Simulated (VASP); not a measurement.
## Geometry relaxation of Al (part 3 of 3)

The same run, continued: Al (slab, 9 atoms in the cell); Kohn-Sham DFT of a periodic cell, PBE, VASP PAW PBE potentials, recommended, no spin polarisation (VASP 6.6.1); cutoff 520 eV, 18×18×1 k-mesh, methfessel-paxton of 0.2 eV. 

Geometry of the input (Å; fractional positions):
```
2.8567  0.0000  0.0000
1.4284  2.4740  0.0000
0.0000  0.0000  33.6600
Al 0.3333  0.3333  0.2228
Al 0.6667  0.6667  0.2921
Al 0.0000  0.0000  0.3614
Al 0.3333  0.3333  0.4307
Al 0.6667  0.6667  0.5000
Al 0.0000  0.0000  0.5693
Al 0.3333  0.3333  0.6386
Al 0.6667  0.6667  0.7079
Al 0.0000  0.0000  0.7772
```

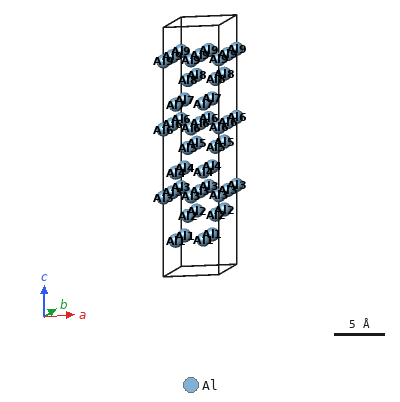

*The geometry at step 3, counting from 0 (spheres-only view of the 2 × 2 repeat of the cell, with the vacuum cut short, seen slightly off an axis; atoms are numbered from 1 in the order of the input).*

**Parts of OUTCAR, continued**
```
 -----------------------------------------------------------------------------------
    total drift:                               -0.000000     -0.000000      0.000000

  FREE ENERGIE OF THE ION-ELECTRON SYSTEM (eV)
  ---------------------------------------------------
  free  energy   TOTEN  =       -33.0035671793 eV

  energy  without entropy=      -33.0063820812  energy(sigma->0) =      -33.00450548

--------------------------------------- Ionic step        5  -------------------------------------------

 number of electron      27.0000000 magnetization

------------------------ aborting loop because EDIFF is reached ----------------------------------------

  FORCE on cell =-STRESS in cart. coord.  units (eV):
  Direction    XX          YY          ZZ          XY          YZ          ZX
  --------------------------------------------------------------------------------------
  -------------------------------------------------------------------------------------
  Total       -1.2215906     -1.2215906      0.0430100      0.0000000      0.0000000      0.0000000
  in kB       -8.2273372     -8.2273372      0.2896698      0.0000000      0.0000000      0.0000000
  external PRESSURE =      -5.3883349 kB  Pullay stress =       0.0000000 kB

 VOLUME and BASIS-vectors are now :
 -----------------------------------------------------------------------------
  energy-cutoff  :      520.00
  volume of cell :      237.89
      direct lattice vectors                 reciprocal lattice vectors
     2.856711396  0.000000000  0.000000000     0.350052862 -0.202103114  0.000000000
     1.428355698  2.473984640  0.000000000     0.000000000  0.404206228  0.000000000
     0.000000000  0.000000000 33.659960700     0.000000000  0.000000000  0.029708888

 POSITION                                       TOTAL-FORCE (eV/Angst)
 -----------------------------------------------------------------------------------
      1.42836      0.82466      7.49253        -0.000000      0.000000     -0.008898
      2.85671      1.64932      9.84313        -0.000000     -0.000000      0.002027
      0.00000      0.00000     12.16083        -0.000000      0.000000      0.010075
      1.42836      0.82466     14.49885         0.000000      0.000000     -0.002466
      2.85671      1.64932     16.82998         0.000000      0.000000      0.000000
      4.28507      2.47398     19.16111         0.000000     -0.000000      0.002466
      1.42836      0.82466     21.49913        -0.000000      0.000000     -0.010075
      2.85671      1.64932     23.81683         0.000000      0.000000     -0.002027
      0.00000      0.00000     26.16743         0.000000     -0.000000      0.008898
 -----------------------------------------------------------------------------------
    total drift:                               -0.000000     -0.000000      0.000000

  FREE ENERGIE OF THE ION-ELECTRON SYSTEM (eV)
  ---------------------------------------------------
  free  energy   TOTEN  =       -33.0036074374 eV

  energy  without entropy=      -33.0063810313  energy(sigma->0) =      -33.00453197

--------------------------------------- Ionic step        6  -------------------------------------------

 number of electron      27.0000000 magnetization

 Free energy of the ion-electron system (eV)
  ---------------------------------------------------
  ext. energy  EPLUGINS =         0.00000000
  ---------------------------------------------------
  free energy    TOTEN  =       -33.00364516 eV

  energy without entropy =      -33.00632117  energy(sigma->0) =      -33.00453717

 E-fermi :   3.4862     XC(G=0):  -6.9201

 val. band max:        3.4746742430   @ k =  -0.4444   0.2222   0.0000
 cond. band min:       3.5004828852   @ k =   0.5000   0.2222   0.0000
 fundamental gap:      0.0258086422
 Fermi energy:         3.4862077995

 k-point     1 :       0.0000    0.0000    0.0000
  band No.  band energies     occupation
      1      -7.5493      2.00000
      2      -7.3187      2.00000
      3      -6.9255      2.00000
      4      -6.3820      2.00000
      5      -5.7153      2.00000
      6      -4.9217      2.00000
      7      -3.9746      2.00000
      8      -2.8888      2.00000
      9      -1.6540      2.00000
     10      -0.4842      2.00000
     11       0.9742      2.00000
     12       2.4555      2.00000
     13       3.9595     -0.00412
     14       5.4112     -0.00000
     15       6.5938     -0.00000
     16       7.4347     -0.00000
     17       7.6411      0.00000
     18       8.9979      0.00000

 k-point     2 :       0.0556    0.0000    0.0000
  band No.  band energies     occupation
      1      -7.4747      2.00000
      2      -7.2442      2.00000
      3      -6.8512      2.00000
      4      -6.3080      2.00000
      5      -5.6416      2.00000
      6      -4.8483      2.00000
      7      -3.9015      2.00000
      8      -2.8162      2.00000
      9      -1.5812      2.00000
     10      -0.4144      2.00000
     11       1.0442      2.00000
     12       2.5247      2.00000
     13       4.0276     -0.00087
     14       5.4785     -0.00000
     15       6.6631     -0.00000
     16       7.5052      0.00000
     17       7.7122      0.00000
     18       9.0652      0.00000

 k-point     3 :       0.1111    0.0000    0.0000
  band No.  band energies     occupation
      1      -7.2511      2.00000
      2      -7.0210      2.00000
      3      -6.6285      2.00000
      4      -6.0860      2.00000
      5      -5.4205      2.00000
      6      -4.6283      2.00000
      7      -3.6827      2.00000
      8      -2.5985      2.00000
      9      -1.3633      2.00000
     10      -0.2053      2.00000
     11       1.2537      2.00000
     12       2.7312      2.00000
     13       4.2301     -0.00000
     14       5.6773     -0.00000
     15       6.8672     -0.00000
     16       7.7128      0.00000
     17       7.9221      0.00000
     18       9.2501      0.00000

 k-point     4 :       0.1667    0.0000    0.0000
  band No.  band energies     occupation
      1      -6.8793      2.00000
      2      -6.6497      2.00000
      3      -6.2581      2.00000
      4      -5.7168      2.00000
      5      -5.0528      2.00000
      6      -4.2624      2.00000
      7      -3.3189      2.00000
      8      -2.2369      2.00000
      9      -1.0018      2.00000
     10       0.1428      2.00000
     11       1.6006      2.00000
     12       3.0711      2.01243
     13       4.5587     -0.00000
     14       5.9887     -0.00000
     15       7.1710     -0.00000
     16       7.9895      0.00000
     17       8.2323      0.00000
     18       8.6628      0.00000

 k-point     5 :       0.2222   -0.0000    0.0000
  band No.  band energies     occupation
      1      -6.3604      2.00000
      2      -6.1315      2.00000
      3      -5.7412      2.00000
      4      -5.2016      2.00000
      5      -4.5397      2.00000
      6      -3.7520      2.00000
      7      -2.8116      2.00000
      8      -1.7331      2.00000
      9      -0.4997      2.00000
     10       0.6282      2.00000
     11       2.0792      2.00000
     12       3.5290      0.64658
     13       4.9611     -0.00000
     14       6.1383     -0.00000
     15       6.7358     -0.00000
     16       6.9024     -0.00000
     17       7.1546     -0.00000
     18       7.5620      0.00000

 [... the levels of 18 k-points are left out ...]

 k-point    24 :       0.5000    0.1111    0.0000
  band No.  band energies     occupation
      1      -2.6369      2.00000
      2      -2.4144      2.00000
      3      -2.0349      2.00000
      4      -1.5115      2.00000
      5      -0.8750      2.00000
      6      -0.1680      2.00000
      7      -0.0337      2.00000
      8       0.1473      2.00000
      9       0.4926      2.00000
     10       0.7130      2.00000
     11       0.9970      2.00000
     12       1.6089      2.00000
     13       2.1497      2.00000
     14       2.6182      2.00000
     15       3.2468      2.07067
     16       3.4545      1.26469
     17       4.2179     -0.00000
     18       4.4528     -0.00000

 [... further k-points ...]

------------------------ aborting loop because EDIFF is reached ----------------------------------------

  FORCE on cell =-STRESS in cart. coord.  units (eV):
  Direction    XX          YY          ZZ          XY          YZ          ZX
  --------------------------------------------------------------------------------------
  -------------------------------------------------------------------------------------
  Total       -1.2269890     -1.2269890      0.0201822      0.0000000     -0.0000000      0.0000000
  in kB       -8.2636950     -8.2636950      0.1359259      0.0000000     -0.0000000      0.0000000
  external PRESSURE =      -5.4638213 kB  Pullay stress =       0.0000000 kB

 VOLUME and BASIS-vectors are now :
 -----------------------------------------------------------------------------
  energy-cutoff  :      520.00
  volume of cell :      237.89
      direct lattice vectors                 reciprocal lattice vectors
     2.856711396  0.000000000  0.000000000     0.350052862 -0.202103114  0.000000000
     1.428355698  2.473984640  0.000000000     0.000000000  0.404206228  0.000000000
     0.000000000  0.000000000 33.659960700     0.000000000  0.000000000  0.029708888

 POSITION                                       TOTAL-FORCE (eV/Angst)
 -----------------------------------------------------------------------------------
      1.42836      0.82466      7.49089        -0.000000      0.000000     -0.003418
      2.85671      1.64932      9.84371        -0.000000      0.000000     -0.000181
      0.00000      0.00000     12.16275        -0.000000      0.000000      0.000433
      1.42836      0.82466     14.49804        -0.000000     -0.000000      0.005834
      2.85671      1.64932     16.82998         0.000000      0.000000      0.000000
      0.00000      0.00000     19.16192         0.000000      0.000000     -0.005834
      1.42836      0.82466     21.49721         0.000000     -0.000000     -0.000433
      2.85671      1.64932     23.81625         0.000000     -0.000000      0.000181
      1.42836      2.47398     26.16907         0.000000      0.000000      0.003418
 -----------------------------------------------------------------------------------
    total drift:                               -0.000000     -0.000000      0.000000

  FREE ENERGIE OF THE ION-ELECTRON SYSTEM (eV)
  ---------------------------------------------------
  free  energy   TOTEN  =       -33.0036451640 eV

  energy  without entropy=      -33.0063211745  energy(sigma->0) =      -33.00453717

 reached required accuracy - stopping structural energy minimisation
```

**CONTCAR**
```
Al
   1.00000000000000
     2.8567113960000001    0.0000000000000000    0.0000000000000000
     1.4283556980000001    2.4739846401999999    0.0000000000000000
     0.0000000000000000    0.0000000000000000   33.6599607002000027
  Al
     9
Direct
     0.3333333332999970    0.3333333332999970    0.2225461329281143
     0.6666666667000030    0.6666666667000030    0.2924457532909387
     0.0000000000000000    0.0000000000000000    0.3613416814447578
     0.3333333332999970    0.3333333332999970    0.4307206316663466
     0.6666666667000030    0.6666666667000030    0.5000000000000000
     0.0000000000000000    0.0000000000000000    0.5692793683336534
     0.3333333332999970    0.3333333332999970    0.6386583185552424
     0.6666666667000030    0.6666666667000030    0.7075542467090612
     0.0000000000000000    1.0000000000000000    0.7774538670718857

  0.00000000E+00  0.00000000E+00  0.00000000E+00
  0.00000000E+00  0.00000000E+00  0.00000000E+00
  0.00000000E+00  0.00000000E+00  0.00000000E+00
  0.00000000E+00  0.00000000E+00  0.00000000E+00
  0.00000000E+00  0.00000000E+00  0.00000000E+00
  0.00000000E+00  0.00000000E+00  0.00000000E+00
  0.00000000E+00  0.00000000E+00  0.00000000E+00
  0.00000000E+00  0.00000000E+00  0.00000000E+00
  0.00000000E+00  0.00000000E+00  0.00000000E+00
```

**Trajectory as extended XYZ (Å, eV, eV/Å), 6 frames, from step=0 to step=5**
```
9
Lattice="2.8567 0.0000 0.0000 1.4284 2.4740 0.0000 0.0000 0.0000 33.6600" Properties=species:S:1:pos:R:3:forces:R:3 step=0 energy=-33.00194
Al    1.4284    0.8247    7.5000    0.0000   0.0000  -0.0598
Al    2.8567    1.6493    9.8325    0.0000   0.0000   0.0923
Al    0.0000    0.0000   12.1650    0.0000   0.0000  -0.0447
Al    1.4284    0.8247   14.4975    0.0000   0.0000   0.0154
Al    2.8567    1.6493   16.8300    0.0000   0.0000   0.0000
Al    0.0000    0.0000   19.1625    0.0000   0.0000  -0.0154
Al    1.4284    0.8247   21.4950    0.0000   0.0000   0.0447
Al    2.8567    1.6493   23.8275    0.0000   0.0000  -0.0923
Al    0.0000    0.0000   26.1600    0.0000   0.0000   0.0598
9
Lattice="2.8567 0.0000 0.0000 1.4284 2.4740 0.0000 0.0000 0.0000 33.6600" Properties=species:S:1:pos:R:3:forces:R:3 step=1 energy=-33.00303
Al    1.4284    0.8247    7.4971    0.0000   0.0000  -0.0389
Al    2.8567    1.6493    9.8369    0.0000   0.0000   0.0542
Al    0.0000    0.0000   12.1628    0.0000   0.0000  -0.0196
Al    1.4284    0.8247   14.4982    0.0000   0.0000   0.0063
Al    2.8567    1.6493   16.8300    0.0000   0.0000   0.0000
Al    1.4284    2.4740   19.1617    0.0000   0.0000  -0.0063
Al    1.4284    0.8247   21.4971    0.0000   0.0000   0.0196
Al    2.8567    1.6493   23.8230    0.0000   0.0000  -0.0542
Al    1.4284    2.4740   26.1628    0.0000   0.0000   0.0389
9
Lattice="2.8567 0.0000 0.0000 1.4284 2.4740 0.0000 0.0000 0.0000 33.6600" Properties=species:S:1:pos:R:3:forces:R:3 step=2 energy=-33.00357
Al    1.4284    0.8247    7.4931    0.0000   0.0000  -0.0103
Al    2.8567    1.6493    9.8431    0.0000   0.0000   0.0009
Al    0.0000    0.0000   12.1599    0.0000   0.0000   0.0160
Al    1.4284    0.8247   14.4993    0.0000   0.0000  -0.0068
Al    2.8567    1.6493   16.8300    0.0000   0.0000   0.0000
Al    0.0000    0.0000   19.1607    0.0000   0.0000   0.0068
Al    1.4284    0.8247   21.5001    0.0000   0.0000  -0.0160
Al    2.8567    1.6493   23.8169    0.0000   0.0000  -0.0009
Al    0.0000    0.0000   26.1668    0.0000   0.0000   0.0103
9
Lattice="2.8567 0.0000 0.0000 1.4284 2.4740 0.0000 0.0000 0.0000 33.6600" Properties=species:S:1:pos:R:3:forces:R:3 step=3 energy=-33.00357
Al    1.4284    0.8247    7.4933    0.0000   0.0000  -0.0114
Al    2.8567    1.6493    9.8429    0.0000   0.0000   0.0031
Al    0.0000    0.0000   12.1600    0.0000   0.0000   0.0148
Al    1.4284    0.8247   14.4992    0.0000   0.0000  -0.0062
Al    2.8567    1.6493   16.8300    0.0000   0.0000   0.0000
Al    0.0000    0.0000   19.1607    0.0000   0.0000   0.0062
Al    1.4284    0.8247   21.5000    0.0000   0.0000  -0.0148
Al    2.8567    1.6493   23.8171    0.0000   0.0000  -0.0031
Al    0.0000    0.0000   26.1667    0.0000   0.0000   0.0114
9
Lattice="2.8567 0.0000 0.0000 1.4284 2.4740 0.0000 0.0000 0.0000 33.6600" Properties=species:S:1:pos:R:3:forces:R:3 step=4 energy=-33.00361
Al    1.4284    0.8247    7.4925    0.0000   0.0000  -0.0089
Al    2.8567    1.6493    9.8431    0.0000   0.0000   0.0020
Al    0.0000    0.0000   12.1608    0.0000   0.0000   0.0101
Al    1.4284    0.8247   14.4989    0.0000   0.0000  -0.0025
Al    2.8567    1.6493   16.8300    0.0000   0.0000   0.0000
Al    4.2851    2.4740   19.1611    0.0000   0.0000   0.0025
Al    1.4284    0.8247   21.4991    0.0000   0.0000  -0.0101
Al    2.8567    1.6493   23.8168    0.0000   0.0000  -0.0020
Al    0.0000    0.0000   26.1674    0.0000   0.0000   0.0089
9
Lattice="2.8567 0.0000 0.0000 1.4284 2.4740 0.0000 0.0000 0.0000 33.6600" Properties=species:S:1:pos:R:3:forces:R:3 step=5 energy=-33.00365
Al    1.4284    0.8247    7.4909    0.0000   0.0000  -0.0034
Al    2.8567    1.6493    9.8437    0.0000   0.0000  -0.0002
Al    0.0000    0.0000   12.1627    0.0000   0.0000   0.0004
Al    1.4284    0.8247   14.4980    0.0000   0.0000   0.0058
Al    2.8567    1.6493   16.8300    0.0000   0.0000   0.0000
Al    0.0000    0.0000   19.1619    0.0000   0.0000  -0.0058
Al    1.4284    0.8247   21.4972    0.0000   0.0000  -0.0004
Al    2.8567    1.6493   23.8162    0.0000   0.0000   0.0002
Al    1.4284    2.4740   26.1691    0.0000   0.0000   0.0034
```

**Results in brief**

| quantity | value |
| --- | --- |
| outcome | converged |
| electrons treated | 27 |
| free energy | −33.0036 eV |
| Fermi energy | 3.486 eV |
| gap on the k-point mesh | none (metallic) |
| final volume | 237.89 Å³ |
| largest force (length of the vector) at the end | 0.006 eV/Å |
| wall time | 79 s (CPU time 10 min) |
| peak memory | 0.45 GiB |

Hardware: 8 MPI ranks of AMD EPYC 9R45 (Zen 5). The host was shared with other jobs.

Checking the settings:

There is a warning in the output of the VASP run above:

```
Your highest band is occupied at some k-points! Unless you are
performing a calculation for an insulator or semiconductor, without
unoccupied bands, you have included TOO FEW BANDS!! Please increase
the parameter NBANDS in file INCAR to ensure that the highest band
is unoccupied at all k-points. It is always recommended to include
a few unoccupied bands to accelerate the convergence of
molecular-dynamics runs (even for insulators or semiconductors),
since the presence of unoccupied bands improves wavefunction
prediction and helps to suppress 'band-crossings'.
```

With 18 bands the highest one wasn't always empty. A run without an empty band can't tell whether further states should be occupied, and if they should, its results are off.

So the calculation was run again with this line in the INCAR, and nothing else changed:

```
NBANDS = 26
```

The warning no longer appears.

|  | first run | second run |
| --- | --- | --- |
| energy per atom, σ → 0 (eV) | -3.6672 | -3.6672 |

Here the values hardly move, which could only be known by checking.

Both runs used VASP 6.6.1, the later one in a build with local bug fixes. The second took 9.4 min on one core of an Intel Xeon 6975P-C, on a shared host.

The run was launched with:

```sh
cat potpaw_PBE.64/Al/POTCAR > POTCAR
mpirun -np 8 vasp_std > vasp.out
```
